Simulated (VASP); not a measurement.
# AgCl (Chlorargyrite): structure and properties in VASP, part 5 of 5

Wanted: the relaxed cell of AgCl (Chlorargyrite) and its properties. The start is a cell from a database of measured crystal structures.

VASP 6.6.1; r2SCAN with rVV10; plane waves and PAW (Ag, Cl).

So far, gap on the k-mesh (eV): step 2 (relaxing cell and atoms (r2SCAN + rVV10)) 1.44; step 6 (density of states (r2SCAN + rVV10)) 1.36. The relaxed cell has a = 5.496 Å (conventional setting).

The database entry behind the starting cell differs from later determinations by our own check (an axis about 1.4 % short against later determinations), so it need not match the best structure at ambient conditions.

### 8. Zone-centre phonons (r2SCAN + rVV10)

Zone-centre modes test whether the atoms sit at a minimum within this cell. IBRION = 6 takes the force constants from differences of forces between displaced cells, so the forces must be tight.

Input file INCAR:

```
SYSTEM = AgCl
PREC = Accurate
ENCUT = 400
EDIFF = 1E-08
NELM = 100
ISMEAR = 0
SIGMA = 0.05
LREAL = .FALSE.
ALGO = Normal
METAGGA = R2SCAN
LUSE_VDW = .TRUE.
IVDW_NL = 2
BPARAM = 11.95
CPARAM = 0.0093
LASPH = .TRUE.
NBANDS = 15
LORBIT = 11
LWAVE = .FALSE.
LCHARG = .FALSE.
KPAR = 2
IBRION = 6
NFREE = 2
POTIM = 0.015
ISIF = 2
NSW = 1
```

Input file POSCAR:

```
AgCl
1.0
    0.0000000000      2.7478564130      2.7478564130
    2.7478564130      0.0000000000      2.7478564130
    2.7478564130      2.7478564130      0.0000000000
Ag Cl
1 1
Direct
    0.0000000000      0.0000000000      0.0000000000
    0.5000000000      0.5000000000      0.5000000000
```

Input file KPOINTS:

```
Automatic mesh
0
Gamma
7 7 7
0 0 0
```

Potentials, in the order of the species: Ag and Cl (PBE family, release 64).

The run is started by

```bash
$ mpirun -np 2 vasp_std
```

Log:

```text
[... set-up lines as in an earlier step ...]
 entering main loop
       N       E                     dE             d eps       ncg     rms          rms(c)
Total rVV10 correction in eV:      0.5283850    21.5737324
Total rVV10 correction in eV:      0.5283850    21.5737324
[... 5 cycles as in an earlier step ...]
Total rVV10 correction in eV:      0.5277105    21.5737320
Total rVV10 correction in eV:      0.5277105    21.5737320
[... 1 cycle as in an earlier step ...]
Total rVV10 correction in eV:      0.5332129    21.5737320
Total rVV10 correction in eV:      0.5332129    21.5737320
[... 1 cycle as in an earlier step ...]
Total rVV10 correction in eV:      0.5417123    21.5737320
Total rVV10 correction in eV:      0.5417123    21.5737320
[... 1 cycle as in an earlier step ...]
Total rVV10 correction in eV:      0.5438852    21.5737320
Total rVV10 correction in eV:      0.5438852    21.5737320
[... 1 cycle as in an earlier step ...]
Total rVV10 correction in eV:      0.5433525    21.5737320
Total rVV10 correction in eV:      0.5433525    21.5737320
[... 1 cycle as in an earlier step ...]
Total rVV10 correction in eV:      0.5429776    21.5737320
Total rVV10 correction in eV:      0.5429776    21.5737320
[... 1 cycle as in an earlier step ...]
Total rVV10 correction in eV:      0.5429880    21.5737320
Total rVV10 correction in eV:      0.5429880    21.5737320
[... 1 cycle as in an earlier step ...]
Total rVV10 correction in eV:      0.5431138    21.5737320
Total rVV10 correction in eV:      0.5431138    21.5737320
[... 1 cycle as in an earlier step ...]
Total rVV10 correction in eV:      0.5430980    21.5737320
Total rVV10 correction in eV:      0.5430980    21.5737320
DAV:  14    -0.280918513222E+02    0.36407E-06   -0.95950E-07   747   0.118E-02    0.212E-03
Total rVV10 correction in eV:      0.5430913    21.5737320
Total rVV10 correction in eV:      0.5430913    21.5737320
DAV:  15    -0.280918511593E+02    0.16289E-06   -0.15491E-07   796   0.413E-03    0.305E-04
Total rVV10 correction in eV:      0.5430911    21.5737320
Total rVV10 correction in eV:      0.5430911    21.5737320
DAV:  16    -0.280918511477E+02    0.11656E-07   -0.29677E-09   482   0.621E-04    0.943E-05
Total rVV10 correction in eV:      0.5430910    21.5737320
Total rVV10 correction in eV:      0.5430910    21.5737320
DAV:  17    -0.280918511420E+02    0.56623E-08   -0.38334E-10   419   0.154E-04
Total rVV10 correction in eV:      0.5430907    21.5737320
Total rVV10 correction in eV:      0.5430907    21.5737320
Total rVV10 correction in eV:      0.5430909    21.5737320
Total rVV10 correction in eV:      0.5430909    21.5737320
   1 F= -.28091851E+02 E0= -.28091851E+02  d E =-.413271E-19
 Found     2 degrees of freedom:
 Finite differences POTIM= 0.01500 DOF=   2
 bond charge predicted
       N       E                     dE             d eps       ncg     rms          rms(c)
Total rVV10 correction in eV:      0.5430992    21.5737320
Total rVV10 correction in eV:      0.5430992    21.5737320
DAV:   1    -0.280879857680E+02    0.38654E-02   -0.16327E+00  1200   0.754E+00    0.978E-02
Total rVV10 correction in eV:      0.5430901    21.5737322
Total rVV10 correction in eV:      0.5430901    21.5737322
DAV:   2    -0.280916696444E+02   -0.36839E-02   -0.11368E-02  1403   0.883E-01    0.245E-02
Total rVV10 correction in eV:      0.5430907    21.5737322
Total rVV10 correction in eV:      0.5430907    21.5737322
DAV:   3    -0.280916730875E+02   -0.34431E-05   -0.14119E-04  1487   0.863E-02    0.137E-02
Total rVV10 correction in eV:      0.5430936    21.5737322
Total rVV10 correction in eV:      0.5430936    21.5737322
DAV:   4    -0.280916772873E+02   -0.41998E-05   -0.48814E-06  1480   0.182E-02    0.634E-03
Total rVV10 correction in eV:      0.5430934    21.5737322
Total rVV10 correction in eV:      0.5430934    21.5737322
DAV:   5    -0.280916784081E+02   -0.11208E-05   -0.18194E-06  1438   0.985E-03    0.152E-03
Total rVV10 correction in eV:      0.5430929    21.5737322
Total rVV10 correction in eV:      0.5430929    21.5737322
DAV:   6    -0.280916783977E+02    0.10410E-07   -0.64942E-08  1459   0.183E-03    0.677E-04
Total rVV10 correction in eV:      0.5430930    21.5737322
Total rVV10 correction in eV:      0.5430930    21.5737322
DAV:   7    -0.280916783845E+02    0.13238E-07   -0.25295E-08  1367   0.112E-03    0.212E-04
Total rVV10 correction in eV:      0.5430932    21.5737322
Total rVV10 correction in eV:      0.5430932    21.5737322
DAV:   8    -0.280916783876E+02   -0.31596E-08   -0.52187E-09   782   0.532E-04
Total rVV10 correction in eV:      0.5430933    21.5737322
Total rVV10 correction in eV:      0.5430933    21.5737322
Total rVV10 correction in eV:      0.5430932    21.5737322
Total rVV10 correction in eV:      0.5430932    21.5737322
   2 F= -.28091678E+02 E0= -.28091678E+02  d E =-.663462E-19
[...]
3 F= -.28091678E+02 E0= -.28091678E+02  d E =-.878837E-19
[...]
4 F= -.28091670E+02 E0= -.28091670E+02  d E =-.310619E-18
 Finite differences progress:
  Degree of freedom:   2/  2
  Displacement:        1/  2
  Total:               3/  4
 bond charge predicted
       N       E                     dE             d eps       ncg     rms          rms(c)
Total rVV10 correction in eV:      0.5430672    21.5737319
Total rVV10 correction in eV:      0.5430672    21.5737319
DAV:   1    -0.280849573195E+02    0.67132E-02   -0.10728E+00  1200   0.619E+00    0.267E-01
Total rVV10 correction in eV:      0.5430603    21.5737319
Total rVV10 correction in eV:      0.5430603    21.5737319
DAV:   2    -0.280917576823E+02   -0.68004E-02   -0.59383E-02  1396   0.174E+00    0.570E-02
Total rVV10 correction in eV:      0.5430754    21.5737319
Total rVV10 correction in eV:      0.5430754    21.5737319
DAV:   3    -0.280916986999E+02    0.58982E-04   -0.30444E-04  1529   0.157E-01    0.367E-02
Total rVV10 correction in eV:      0.5430938    21.5737319
Total rVV10 correction in eV:      0.5430938    21.5737319
DAV:   4    -0.280916669749E+02    0.31725E-04   -0.20615E-04  1452   0.101E-01    0.168E-02
Total rVV10 correction in eV:      0.5430935    21.5737319
Total rVV10 correction in eV:      0.5430935    21.5737319
DAV:   5    -0.280916721005E+02   -0.51257E-05   -0.40944E-05  1375   0.388E-02    0.148E-02
Total rVV10 correction in eV:      0.5430936    21.5737319
Total rVV10 correction in eV:      0.5430936    21.5737319
DAV:   6    -0.280916714675E+02    0.63303E-06   -0.58237E-07  1543   0.644E-03    0.996E-03
Total rVV10 correction in eV:      0.5430931    21.5737319
Total rVV10 correction in eV:      0.5430931    21.5737319
DAV:   7    -0.280916704353E+02    0.10322E-05   -0.56780E-06  1458   0.175E-02    0.436E-03
Total rVV10 correction in eV:      0.5430931    21.5737319
Total rVV10 correction in eV:      0.5430931    21.5737319
DAV:   8    -0.280916704622E+02   -0.26895E-07   -0.75200E-07  1354   0.654E-03    0.513E-03
Total rVV10 correction in eV:      0.5430931    21.5737319
Total rVV10 correction in eV:      0.5430931    21.5737319
DAV:   9    -0.280916704692E+02   -0.70270E-08   -0.24667E-08  1529   0.129E-03
Total rVV10 correction in eV:      0.5430929    21.5737319
Total rVV10 correction in eV:      0.5430929    21.5737319
Total rVV10 correction in eV:      0.5430931    21.5737319
Total rVV10 correction in eV:      0.5430931    21.5737319
   5 F= -.28091670E+02 E0= -.28091670E+02  d E =-.298133E-18
 Finite differences progress:
  Degree of freedom:   2/  2
  Displacement:        2/  2
  Total:               4/  4
```

Elapsed: 8.3 min, on 2 MPI ranks of AMD EPYC 7R43, shared host; peak memory 0.47 GiB; 16 min of CPU time.

Parts of OUTCAR (step 8):

```text
   NELECT =      18.0000    total number of electrons

 E-fermi :   4.1105

 k-point     1 :       0.0000    0.0000    0.0000
  band No.  band energies     occupation
    ...
      5       1.3383      2.00000
      6       1.3640      2.00000
      7       1.3640      2.00000
      8       1.3916      2.00000
      9       1.4264      2.00000
     10       5.2545      0.00000
     11      15.1717      0.00000
     12      15.1721      0.00000
     13      15.1721      0.00000
     14      16.5041      0.00000
    ...

  Total       -0.0068500     -0.0102453     -0.0102453     -0.0000000      0.0000000      0.0000000
  in kB       -0.2644796     -0.3955701     -0.3955701     -0.0000000      0.0000000      0.0000000
  external PRESSURE =      -0.3518732 kB  Pullay stress =       0.0000000 kB

 POSITION                                       TOTAL-FORCE (eV/Angst)
 -----------------------------------------------------------------------------------
      0.00000      0.00000      0.00000        -0.023548      0.000000      0.000000
      2.73286      2.74786      2.74786         0.023548      0.000000      0.000000
 -----------------------------------------------------------------------------------
    total drift:                               -0.001559     -0.000000     -0.000000

  FREE ENERGIE OF THE ION-ELECTRON SYSTEM (eV)
  ---------------------------------------------------
  free  energy   TOTEN  =       -28.0916704692 eV

  energy  without entropy=      -28.0916704692  energy(sigma->0) =      -28.09167047

 Eigenvectors and eigenvalues of the dynamical matrix
 ----------------------------------------------------

   1 f  =    3.802788 THz    23.893619 2PiTHz  126.847338 cm-1    15.727058 meV
             X         Y         Z           dx          dy          dz
      0.000000  0.000000  0.000000     0.000000    0.498871    0.000000
      2.747856  2.747856  2.747856     0.000000   -0.866676    0.000000

   2 f  =    3.802788 THz    23.893619 2PiTHz  126.847338 cm-1    15.727058 meV
             X         Y         Z           dx          dy          dz
      0.000000  0.000000  0.000000    -0.498871    0.000000    0.000000
      2.747856  2.747856  2.747856     0.866676    0.000000    0.000000

   3 f  =    3.802788 THz    23.893619 2PiTHz  126.847338 cm-1    15.727058 meV
             X         Y         Z           dx          dy          dz
      0.000000  0.000000  0.000000     0.000000    0.000000   -0.498871
      2.747856  2.747856  2.747856     0.000000    0.000000    0.866676

   4 f/i=    0.006623 THz     0.041613 2PiTHz    0.220917 cm-1     0.027390 meV
             X         Y         Z           dx          dy          dz
      0.000000  0.000000  0.000000     0.866676    0.000000    0.000000
      2.747856  2.747856  2.747856     0.498871    0.000000    0.000000

   5 f/i=    0.006623 THz     0.041613 2PiTHz    0.220917 cm-1     0.027390 meV
             X         Y         Z           dx          dy          dz
      0.000000  0.000000  0.000000     0.000000   -0.866676    0.000000
      2.747856  2.747856  2.747856     0.000000   -0.498871    0.000000

   6 f/i=    0.006623 THz     0.041613 2PiTHz    0.220917 cm-1     0.027390 meV
             X         Y         Z           dx          dy          dz
      0.000000  0.000000  0.000000     0.000000    0.000000    0.866676
      2.747856  2.747856  2.747856     0.000000    0.000000    0.498871

 ELASTIC MODULI CONTR FROM IONIC RELAXATION (kBar)
 Direction    XX          YY          ZZ          XY          YZ          ZX
 --------------------------------------------------------------------------------
 XX           0.0000      0.0000      0.0000      0.0000      0.0000      0.0000
 YY           0.0000      0.0000      0.0000      0.0000      0.0000      0.0000
 ZZ           0.0000      0.0000      0.0000      0.0000      0.0000      0.0000
 XY           0.0000      0.0000      0.0000      0.0000      0.0000      0.0000
 YZ           0.0000      0.0000      0.0000      0.0000      0.0000      0.0000
 ZX           0.0000      0.0000      0.0000      0.0000      0.0000      0.0000
 --------------------------------------------------------------------------------

[... 8 parts as in an earlier step ...]

[... 9 further parts left out ...]
```

The last energy, forces, stress and levels in OUTCAR belong to the last displaced cell, not to the cell of POSCAR.

This step gave:

| Quantity | Value |
| --- | --- |
| bands | 15 |
| irreducible k-points | 20 |
| pressure of the cell | -0.03965 GPa |
| largest force of the cell | 0 eV/Å |

Transverse limit, no LO-TO splitting. The modes at Γ (shares of kinetic energy by element, %):

| mode | frequency (cm⁻¹) | symmetry | Ag % | Cl % |
| --- | --- | --- | --- | --- |
| 1 | -0.2 | acoustic | 75 | 25 |
| 2 | -0.2 | acoustic | 75 | 25 |
| 3 | -0.2 | acoustic | 75 | 25 |
| 4 | 126.8 | T1u | 25 | 75 |
| 5 | 126.8 | T1u | 25 | 75 |
| 6 | 126.8 | T1u | 25 | 75 |

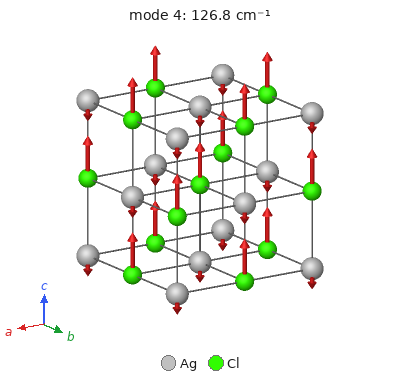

Displacement patterns of mode 4 at Γ; arrows are exaggerated. Some periodic images of atoms are drawn too.

The three acoustic modes lie within 0.2 cm⁻¹ of zero, and all others are real. Born charges and mode vectors give each infrared mode its dipole; summed over the modes, dipole squared over frequency squared adds 6.33 to the electronic 4.64, for a mean static constant of 11.0. With one infrared mode the Lyddane-Sachs-Teller relation, LO/TO = (ε0/ε∞)^½, puts the longitudinal line at 195 cm⁻¹. By the characters of their eigenvectors the optical modes sort into (cm⁻¹) infrared active: T1u 127.

### 9. Results

```
relaxed volume                                               : 20.75 Å³/atom
relaxed conventional cell a, b, c                            : 5.496, 5.496, 5.496 Å
space group after relaxing, within 0.02 Å                    : Fm-3m (No. 225)
band gap                                                     : 1.36 eV, indirect (least direct gap of that run 3.57 eV)
gap among the points of the DOS mesh alone, an upper bound   : 1.36 eV
electronic dielectric constant, mean                         : 4.64
static dielectric constant from modes and Born charges, mean : 11.0
LO mode by the Lyddane-Sachs-Teller relation                 : 195 cm⁻¹
highest zone-centre mode                                     : 127 cm⁻¹
```

With r2SCAN + rVV10, AgCl (Chlorargyrite) relaxes to 20.75 Å³/atom in space group Fm-3m (held by the symmetry of the run) and has an indirect gap of 1.36 eV. Against the listed cell the volume lies +1.4 %. Bands along the symmetry lines (r2SCAN + rVV10): On this path the gap is indirect, 1.36 eV, with the valence top at L and the conduction bottom at Γ. The least direct gap is 3.57 eV. Dielectric tensor and Born charges (r2SCAN + rVV10): The electronic dielectric tensor with local fields is isotropic, 4.64. Dielectric tensor and Born charges (r2SCAN + rVV10): Mean Born effective charge: Ag1 1.51, Cl2 -1.51 e. Zone-centre phonons (r2SCAN + rVV10): The highest mode in this list at Γ, 126.8 cm⁻¹, is mostly motion of Cl (75 % of the kinetic energy). Semilocal functionals usually underestimate gaps. Spin-orbit coupling is left out; it would split some degenerate bands. Modes at Γ alone can't show that the crystal is stable at other wave vectors, and the LO-TO splitting is not included. No search among competing phases was made, and a listed structure need not be the one stable at ambient conditions. All values are for a static lattice at zero temperature.

### Correction: the field's strength, and how tightly its response was converged

The input and log of the run discussed here aren't shown above.

The log of the dielectric run of AgCl at r2SCAN with rVV10 has this warning:

```text
 -----------------------------------------------------------------------------
|                                                                             |
|           W    W    AA    RRRRR   N    N  II  N    N   GGGG   !!!           |
|           W    W   A  A   R    R  NN   N  II  NN   N  G    G  !!!           |
|           W    W  A    A  R    R  N N  N  II  N N  N  G       !!!           |
|           W WW W  AAAAAA  RRRRR   N  N N  II  N  N N  G  GGG   !            |
|           WW  WW  A    A  R   R   N   NN  II  N   NN  G    G                |
|           W    W  A    A  R    R  N    N  II  N    N   GGGG   !!!           |
|                                                                             |
|     One or more components of EFIELD_PEAD are too large for comfort. In     |
|     all probability, you are too near to the onset of Zener tunneling.      |
|                                                                             |
|          e |E dot A_1| =  0.00000 > 1/10, E_g/N_1 =  0.02272                |
|          e |E dot A_2| =  0.02748 > 1/10, E_g/N_2 =  0.02272                |
|          e |E dot A_3| =  0.02748 > 1/10, E_g/N_3 =  0.02272                |
|                                                                             |
|     Possible SOLUTIONS:                                                     |
|      ) Choose a smaller electric field.                                     |
|      ) Use a less dense grid of k-points.                                   |
|                                                                             |
 -----------------------------------------------------------------------------
```

A finite field only has a stable state while its potential drop over the cells that the k mesh samples stays well below the gap. This field is past VASP's margin for that.

The rerun applies a weaker field. A weak field changes the energy so little that EDIFF has to be far tighter too. Changes to INCAR:

```diff
-EDIFF = 1E-07
+EDIFF = 1E-11
-NELM = 100
+NELM = 500
+EFIELD_PEAD = 0.002 0.002 0.002
```

The runs side by side:

| run | field (eV/Å) | ε∞ xx | Born charge xx of the first Ag (e) | Born charge xx of the first Cl (e) | wall time |
| --- | --- | --- | --- | --- | --- |
| first run | 0.01 | 4.640 | 1.514 | -1.514 | 32 min |
| tighter thresholds | 0.01 | 4.616 | 1.391 | -1.391 | 16 min |
| test | 0.004 | 4.616 | 1.392 | -1.392 | 17 min |
| rerun | 0.002 | 4.616 | 1.391 | -1.391 | 14 min |

The last two rows agree within 0.001 in ε∞ and 0.001 e, so these results are converged in this setting to about that. The warning on the field is gone from the rerun's log. The first run was on 2 MPI ranks of AMD EPYC 7R43 (Zen 3), shared host. The new runs used another build of VASP 6.6.1, on 8 MPI ranks of AMD EPYC (Zen 3) in a virtual machine, shared host.

The Born charge xx of the first Ag goes from 1.514 to 1.391 e (-8.1 %) and the Born charge xx of the first Cl goes from -1.514 to -1.391 e (-8.1 %). The second row already has most of that change, so it comes mainly from how the first run was converged. These values supersede the first ones. Other numbers and conclusions above still rest on the first settings, and may be off too.

[Lines on the potential files, build, host, timing and source positions are cut from VASP's logs without a mark.]

[Logs are printed without paths, hosts, clocks, repeated set-up lines and the standing remarks that a program may print on its own settings, such as how far it seeks lower states.]

[Hosts, paths, dates, database ids (printed as entryN), source tags and the programs' standing remarks are cut or masked in the printed files.]

[A measured line is paired with the nearest computed mode of its activity, which favours agreement.]
